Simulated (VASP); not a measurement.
## AlB₃P₄: geometry relaxation (part 4 of 4)

AlB₃P₄ (8 atoms in the cell); Kohn-Sham DFT of a periodic cell, PBE, VASP PAW PBE potentials, recommended, no spin polarisation (VASP 6.6.1); cutoff 520 eV, 7×7×3 k-mesh, Gaussian smearing of 0.15 eV. The structure was built on a prototype by a generator; it need not be a known phase.

Geometry of the input (Å; fractional positions):
```
3.2846  -0.0221  -0.0061
-0.0221  3.3622  0.0049
-0.0180  0.0143  9.8879
Al 0.0371  0.0003  0.9962
B  0.5183  0.5026  0.7171
B  0.9564  0.9657  0.5030
B  0.4827  0.5142  0.2891
P  0.9552  0.4719  0.6188
P  0.5026  0.9701  0.3942
P  0.9814  0.4357  0.1578
P  0.5138  0.9750  0.8307
```

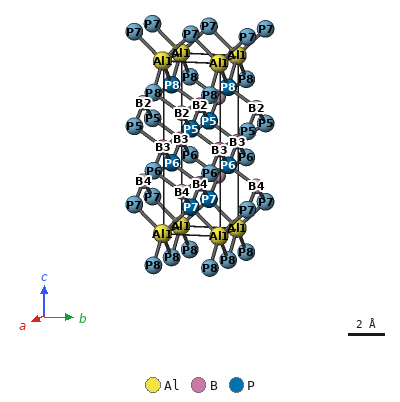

*The geometry at step 16, counting from 0 (ball-and-stick view of the cell of the calculation, seen slightly off an axis; neighbours outside the cell are drawn fainter; atoms are numbered from 1 in the order of the input).*

Trajectory as extended XYZ, continued:
```
8
Lattice="3.3472 -0.0012 -0.0043 -0.0017 3.3441 0.0013 -0.0141 0.0036 9.8341" Properties=species:S:1:pos:R:3:forces:R:3 step=13 energy=-47.75906
Al    0.0063    3.2699    0.0116   -0.0478  -0.0147  -0.0339
B     1.6424    1.6062    7.1617   -0.0099   0.0201   0.0113
B     3.3071    3.2845    4.9217    0.0131  -0.0513   0.0114
B     1.6303    1.6003    2.6827    0.0573   0.0288   0.0720
P     3.3097    1.6108    6.0429    0.0187  -0.0016  -0.0694
P     1.6325    3.2766    3.8042    0.0092   0.0078   0.0334
P     3.3082    1.5944    1.5855   -0.0010   0.0248  -0.0089
P     1.6646    3.2782    8.2636   -0.0396  -0.0140  -0.0159
8
Lattice="3.3471 -0.0018 -0.0029 -0.0023 3.3439 0.0009 -0.0100 0.0024 9.8332" Properties=species:S:1:pos:R:3:forces:R:3 step=14 energy=-47.75992
Al   -0.0019    3.2704    0.0087   -0.0354   0.0013   0.0309
B     1.6469    1.6036    7.1597   -0.0357   0.0402   0.0304
B     3.3110    3.2827    4.9243    0.0141  -0.0312  -0.0254
B     1.6339    1.5986    2.6835    0.0472   0.0374   0.0826
P     3.3137    1.6106    6.0423    0.0296  -0.0277  -0.0396
P     1.6369    3.2751    3.8056   -0.0044  -0.0041   0.0286
P     3.3104    1.5956    1.5879    0.0069   0.0038  -0.0494
P     1.6607    3.2763    8.2632   -0.0224  -0.0197  -0.0582
8
Lattice="3.3471 -0.0020 -0.0022 -0.0025 3.3438 0.0007 -0.0081 0.0018 9.8328" Properties=species:S:1:pos:R:3:forces:R:3 step=15 energy=-47.76004
Al    3.3412    3.2686    0.0050   -0.0293   0.0015   0.0636
B     1.6491    1.6024    7.1588   -0.0498   0.0501   0.0398
B     3.3129    3.2819    4.9255    0.0144  -0.0224  -0.0428
B     1.6357    1.5978    2.6839    0.0397   0.0432   0.0887
P     3.3156    1.6105    6.0420    0.0366  -0.0416  -0.0250
P     1.6390    3.2743    3.8063   -0.0090  -0.0103   0.0270
P     3.3115    1.5962    1.5890    0.0126  -0.0012  -0.0710
P     1.6589    3.2754    8.2631   -0.0152  -0.0192  -0.0803
8
Lattice="3.3448 -0.0012 -0.0009 -0.0017 3.3423 -0.0008 -0.0041 -0.0026 9.8281" Properties=species:S:1:pos:R:3:forces:R:3 step=16 energy=-47.76121
Al    3.3312    3.2686    0.0057   -0.0105  -0.0047  -0.0010
B     1.6505    1.6001    7.1556   -0.0215   0.0037  -0.0138
B     3.3163    3.2774    4.9228    0.0031  -0.0220  -0.0293
B     1.6406    1.5975    2.6875    0.0068   0.0127   0.0071
P     3.3196    1.6068    6.0374   -0.0077  -0.0340   0.0174
P     1.6428    3.2704    3.8063   -0.0008   0.0159  -0.0027
P     3.3126    1.5974    1.5865    0.0359   0.0026   0.0242
P     1.6551    3.2691    8.2543   -0.0054   0.0258  -0.0019
8
Lattice="3.3447 -0.0012 -0.0008 -0.0017 3.3422 -0.0008 -0.0040 -0.0027 9.8280" Properties=species:S:1:pos:R:3:forces:R:3 step=17 energy=-47.76121
Al    3.3310    3.2686    0.0057   -0.0082  -0.0046  -0.0004
B     1.6505    1.6000    7.1556   -0.0218   0.0026  -0.0148
B     3.3164    3.2773    4.9227    0.0025  -0.0223  -0.0293
B     1.6407    1.5975    2.6875    0.0059   0.0118   0.0054
P     3.3197    1.6068    6.0373   -0.0091  -0.0342   0.0177
P     1.6429    3.2703    3.8063   -0.0002   0.0169  -0.0038
P     3.3126    1.5974    1.5865    0.0372   0.0028   0.0255
P     1.6550    3.2690    8.2542   -0.0062   0.0270  -0.0002
8
Lattice="3.3440 -0.0003 -0.0014 -0.0008 3.3450 -0.0001 -0.0056 -0.0005 9.8321" Properties=species:S:1:pos:R:3:forces:R:3 step=18 energy=-47.76155
Al    3.3285    3.2721    0.0061    0.0080   0.0089  -0.0006
B     1.6482    1.6039    7.1581   -0.0023   0.0032  -0.0034
B     3.3166    3.2805    4.9235   -0.0046  -0.0176   0.0119
B     1.6418    1.6008    2.6903    0.0159   0.0110  -0.0115
P     3.3188    1.6084    6.0400   -0.0217  -0.0161  -0.0092
P     1.6435    3.2749    3.8089    0.0034   0.0070  -0.0179
P     3.3145    1.6006    1.5877    0.0166  -0.0074   0.0148
P     1.6521    3.2750    8.2571   -0.0153   0.0109   0.0159
```

Cost: the PBE cell relaxation behind this (8 atoms in its input) took 2.7 min on 2 MPI ranks of Intel Xeon 6975P-C (Granite Rapids). Command: `mpirun -np 2 vasp_std > vasp.out`. The host was shared with other jobs, which can slow a run.

A closer look at the VASP input:

There is a warning in the output of the VASP run above:

```
You have a (more or less) 'small supercell' and for smaller cells
it is recommended to use the reciprocal-space projection scheme!
The real-space optimization is not efficient for small cells and it
is also less accurate ...
Therefore, set LREAL=.FALSE. in the INCAR file.
```

LREAL = Auto evaluates the projectors on a real-space grid. That approximation is meant to save time in large cells, and LREAL = .FALSE. avoids its error.

So the calculation was run again with this line in the INCAR, and nothing else changed:

```
LREAL = .FALSE.
```

The warning no longer appears.

|  | first run | second run |
| --- | --- | --- |
| energy per atom, σ → 0 (eV) | -5.9702 | -5.9700 |
| relaxed length of the first cell vector (Å) | 3.344 | 3.344 |
| relaxed length of the second cell vector (Å) | 3.345 | 3.345 |
| relaxed length of the third cell vector (Å) | 9.832 | 9.832 |

Here the values hardly move, which could only be known by checking. The table's cell vectors are those of the input file, which needn't be the axes named or drawn above.

Both runs used VASP 6.6.1, the later one in a build with local bug fixes. The second took 259 s on one core of an Intel Xeon 6975P-C, on a shared host.
